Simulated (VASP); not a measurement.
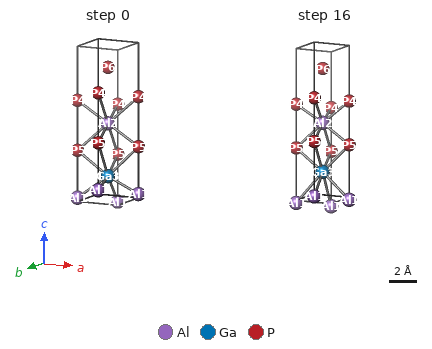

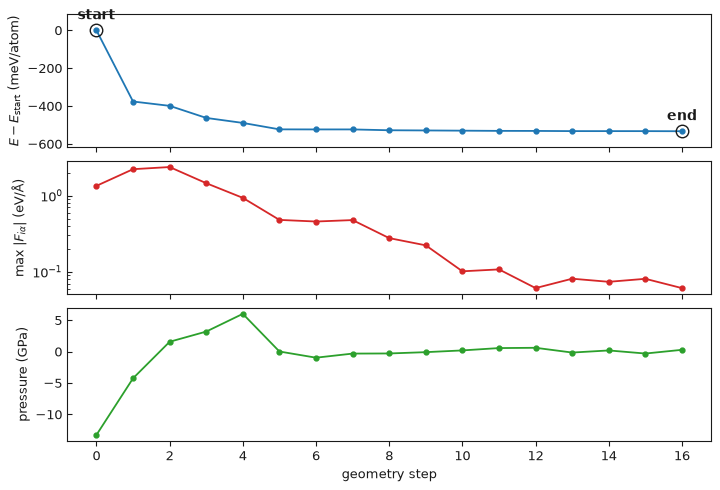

First and last geometry of a relaxation of a crystal of Al2GaP3 (a generated structure, set up in P4mm), with the history of the run. The picture is a ball-and-stick view of the cell of the calculation, seen from a free direction.

The run lets cell and atoms move.

These are results of VASP, Kohn-Sham DFT of a periodic cell, PBE, VASP PAW PBE potentials, recommended, not measurements.

The input:
```
SYSTEM = Al2GaP3
ALGO = Fast
EDIFF = 1E-4
EDIFFG = -0.08
ENCUT = 520
GGA = PE
IBRION = 2
ISIF = 3
ISMEAR = 0
LASPH = .True.
LCHARG = .False.
LREAL = .False.
LWAVE = .False.
NELM = 60
NSW = 24
PREC = Normal
SIGMA = 0.15
```

Launched with:
```bash
cat potpaw_PBE.64/Al/POTCAR potpaw_PBE.64/Ga_d/POTCAR potpaw_PBE.64/P/POTCAR > POTCAR
mpirun -np 1 vasp_std > vasp.out
```

Did the run converge, and what did it change?

It converged. Over 16 geometry steps the energy falls by 533 meV per atom. The largest force component goes from 1.3 to 0.061 eV/Å. Pressure: −13.26 GPa at the start and 0.30 GPa at the end. The largest move relative to the cell is that of Al1, 0.46 Å along −c. Largest moves by element: Al 0.46 Å, Ga 0.30 Å, P 0.21 Å. The volume changes by −26.2 %, with a = b 3.364 → 2.921 Å (−13.2 %), c 11.745 → 11.492 Å (−2.2 %). Among the contacts that change: Al1–P6 3.120 → 2.519 Å, Al2–P4 3.033 → 2.568 Å, P4–P4 3.364 → 2.921 Å, Ga3–Ga3 3.364 → 2.921 Å. The space group stays P4mm (No. 99). The volume changes by over a tenth within one run on a fixed set of plane waves, so the end point should be relaxed again from the new cell.

| step | E − E(0), meV/atom | largest force component, eV/Å | pressure, GPa | volume, Å³/atom |
| --- | --- | --- | --- | --- |
| 0 | 0.00 | 1.3458 | -13.26 | 22.158 |
| 1 | -375.75 | 2.2283 | -4.24 | 16.781 |
| 2 | -398.64 | 2.3781 | 1.58 | 15.566 |
| 3 | -462.35 | 1.4592 | 3.20 | 15.344 |
| 4 | -488.79 | 0.9362 | 6.03 | 15.102 |
| 5 | -522.76 | 0.4808 | 0.03 | 16.177 |
| 6 | -523.12 | 0.4579 | -0.96 | 16.308 |
| 7 | -523.09 | 0.4782 | -0.31 | 16.262 |
| 8 | -527.51 | 0.2772 | -0.29 | 16.212 |
| 9 | -528.50 | 0.2227 | -0.08 | 16.180 |
| 10 | -529.66 | 0.1016 | 0.20 | 16.149 |
| 11 | -530.79 | 0.1076 | 0.57 | 16.140 |
| 12 | -531.01 | 0.0611 | 0.62 | 16.123 |
| 13 | -531.99 | 0.0812 | -0.14 | 16.288 |
| 14 | -532.04 | 0.0739 | 0.20 | 16.300 |
| 15 | -532.10 | 0.0810 | -0.30 | 16.326 |
| 16 | -532.63 | 0.0611 | 0.30 | 16.342 |

Limits of the set-up: layers or molecules are held without a dispersion correction, so any spacing between them is unreliable.

Cost: the PBE cell relaxation behind this (6 atoms in its input) took 2.3 min of wall time on one MPI rank of Intel Xeon Platinum 8488C (Sapphire Rapids). The host was shared, so the time is rough.

Follow-up:

There is a warning in the output of the VASP run above:

```
Your highest band is occupied at some k-points! Unless you are
performing a calculation for an insulator or semiconductor, without
unoccupied bands, you have included TOO FEW BANDS!! Please increase
the parameter NBANDS in file INCAR to ensure that the highest band
is unoccupied at all k-points. It is always recommended to include
a few unoccupied bands to accelerate the convergence of
molecular-dynamics runs (even for insulators or semiconductors),
since the presence of unoccupied bands improves wavefunction
prediction and helps to suppress 'band-crossings'.
```

With 21 bands the highest one wasn't always empty. A run without an empty band can't tell whether further states should be occupied, and if they should, its results are off.

The run was repeated with this line in the INCAR, all else as before:

```
NBANDS = 30
```

The warning no longer appears.

|  | first run | second run |
| --- | --- | --- |
| relaxed volume per atom (Å³) | 16.34 | 16.19 |
| relaxed length of the first cell vector (Å) | 2.921 | 2.919 |

The relaxed cell differs a little between the runs, which may also reflect where each relaxation stopped.

Both runs used VASP 6.6.1, the later one in a build with local bug fixes that don't change this comparison. The second took 173 s on one core of an Intel Xeon Platinum 8375C, on a shared host.
